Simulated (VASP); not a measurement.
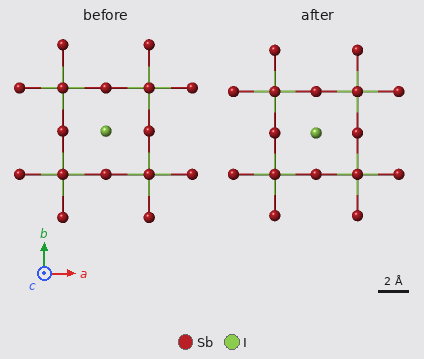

The structure of a crystal of Sb3I2 (a generated structure, set up in Pm-3m) before (left) and after (right) a relaxation, at one scale.

Style: ball-and-stick. Shown: the cell of the calculation, along the c axis.

The run lets cell and atoms move.

Method: VASP, Kohn-Sham DFT of a periodic cell, PBE, VASP PAW PBE potentials, recommended.

Input
```
  PREC = Accurate
  ENCUT = 600
  EDIFF = 1E-6
  ISMEAR = -1
  SIGMA = 0.05
  LREAL = F
  LASPH = T
  NELM = 100
  ALGO = Fast
  ISIF = 3
  LWAVE = F
  LCHARG = F
  GGA = PE
  IBRION = 2
  NSW = 40
  EDIFFG = -0.01
  PSTRESS = 50
```

Command:
```bash
cat potpaw_PBE.64/Sb/POTCAR potpaw_PBE.64/I/POTCAR > POTCAR
mpirun -np 1 vasp_std > vasp.out
```

**What changed between the two?**

No atom moves by more than 0.005 Å relative to the cell. The drawn cell changes as follows: a = b = c 5.873 → 5.625 Å (−4.2 %); the volume changes by −12.2 %. Near-neighbour distances that change, for instance: I–Sb 2.937 → 2.812 Å. The space group stays Pm-3m (No. 221). The energy rises by 75.4 meV per atom in 2 geometry steps. With the target pressure of 5 GPa, the enthalpy E + pV changes by −78.7 meV per atom. All forces vanish by symmetry, so only the cell relaxes. The pressure goes from 0.43 to 4.99 GPa. The volume changes by over a tenth within one run on a fixed set of plane waves, so the end point should be relaxed again from the new cell. It ran on 1 thread of Intel(R) Xeon(R) Platinum 8488C (Sapphire Rapids) (shared host).

The PBE cell relaxation behind this (5 atoms in its input) needed 84 s (wall time) on one MPI rank of Intel Xeon Platinum 8488C (Sapphire Rapids). The machine was shared, so the time is rough.

Refining the calculation:

The output of the VASP run above holds a warning:

```
Your highest band is occupied at some k-points! Unless you are
performing a calculation for an insulator or semiconductor, without
unoccupied bands, you have included TOO FEW BANDS!! Please increase
the parameter NBANDS in file INCAR to ensure that the highest band
is unoccupied at all k-points. It is always recommended to include
a few unoccupied bands to accelerate the convergence of
molecular-dynamics runs (even for insulators or semiconductors),
since the presence of unoccupied bands improves wavefunction
prediction and helps to suppress 'band-crossings'.
```

With 18 bands the highest one wasn't always empty. A run without an empty band can't tell whether further states should be occupied, and if they should, its results are off.

The run was repeated with this line in the INCAR, all else as before:

```
NBANDS = 26
```

The warning no longer appears.

|  | first run | second run |
| --- | --- | --- |
| relaxed length of the first cell vector (Å) | 5.625 | 5.625 |

Here the values hardly move, which could only be known by checking. The table's cell vectors are those of the input file, which needn't be the axes named or drawn above.

Both runs used VASP 6.6.1, the later one in a build with local bug fixes. The second took 123 s on one core of an Intel Xeon Platinum 8259CL, on a shared host.
